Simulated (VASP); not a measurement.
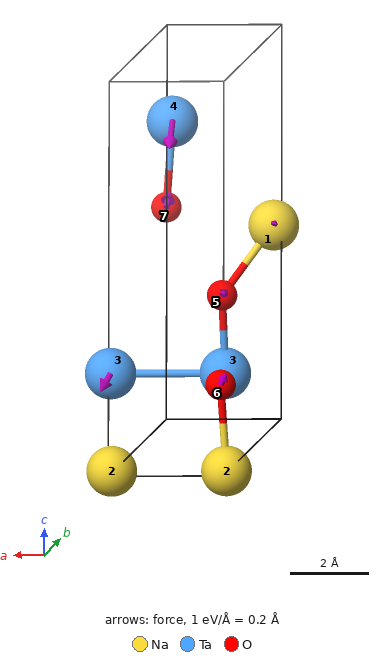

Starting geometry of a crystal of NaTaO2 (a generated structure, set up in P1) with the computed forces as purple arrows. The picture is a ball-and-stick view of the cell of the calculation, seen from a free direction.

The run lets cell and atoms move.

Theory: Kohn-Sham DFT of a periodic cell, PBE, VASP PAW PBE potentials, recommended in VASP.

The input:
```
PREC = Normal
ENCUT = 520
EDIFF = 1E-5
ISMEAR = 0
SIGMA = 0.05
LREAL = Auto
LASPH = True
NELM = 80
ALGO = Fast
ISIF = 3
LWAVE = False
LCHARG = False
GGA = PE
IBRION = 2
NSW = 110
EDIFFG = -0.03
ISYM = 0
KPAR = 2
```

Launched with:
```bash
cat potpaw_PBE.64/Na_pv/POTCAR potpaw_PBE.64/Ta_pv/POTCAR potpaw_PBE.64/O/POTCAR > POTCAR
mpirun -np 2 vasp_std > vasp.out
```

Q: What follows when this structure is relaxed?

A: It isn't relaxed: the largest force vector, on a Ta atom, is 5.87 eV/Å. The final displacements follow the starting forces only in part (cosine between the two patterns 0.54). The energy falls by 125 meV per atom in 41 geometry steps. Largest force component: 5.6 eV/Å at the start, 0.026 eV/Å at the end. The pressure goes from −0.83 to −0.04 GPa. The atom that moves furthest relative to the cell is a Na atom (0.27 Å roughly along [−1 1 0]). Largest moves by element: Na 0.27 Å, Ta 0.19 Å, O 0.12 Å. Cell: a 2.947 → 2.952 Å (+0.2 %), b 2.997 → 2.951 Å (−1.5 %), c 12.185 → 12.059 Å (−1.0 %), α 89.5° → 89.9°, γ 120.1° → 120.0°. Volume −2.2 %. Near-neighbour distances that change, for instance: O–Ta 2.424 → 2.167 Å, O–Ta 2.389 → 2.166 Å, Na–Ta 3.217 → 3.013 Å, Na–O 2.580 → 2.395 Å. Among the angles between lasting bonds that change: O–Na–O 168.9° → 179.2°, Na–O–Ta 145.4° → 135.9°, O–Na–O 95.5° → 104.6°. The space group stays P1 (No. 1). At step 1 the optimiser overshot: the energy rose above the start, and later steps came back.

Time and hardware: the PBE cell relaxation behind this (8 atoms in its input) needed 15 min (wall time) on 2 MPI ranks of Intel Xeon Platinum 8488C (Sapphire Rapids). The host was shared with other jobs, which can slow a run.

Refining the calculation:

The output of the VASP run above holds a warning:

```
You have a (more or less) 'small supercell' and for smaller cells
it is recommended to use the reciprocal-space projection scheme!
The real-space optimization is not efficient for small cells and it
is also less accurate ...
Therefore, set LREAL=.FALSE. in the INCAR file.
```

LREAL = Auto evaluates the projectors on a real-space grid. That approximation is meant to save time in large cells, and LREAL = .FALSE. avoids its error.

So the calculation was run again with this line in the INCAR, all else as before:

```
LREAL = .FALSE.
```

The warning no longer appears.

|  | first run | second run |
| --- | --- | --- |
| relaxed length of the first cell vector (Å) | 2.952 | 2.952 |
| relaxed length of the second cell vector (Å) | 2.951 | 2.950 |
| relaxed length of the third cell vector (Å) | 12.059 | 12.048 |

Here the values hardly move, which could only be known by checking.

Both runs used VASP 6.6.1, the later one in a build with local bug fixes. The second took 24 min on one core of an Intel Xeon Platinum 8375C, on a shared host.
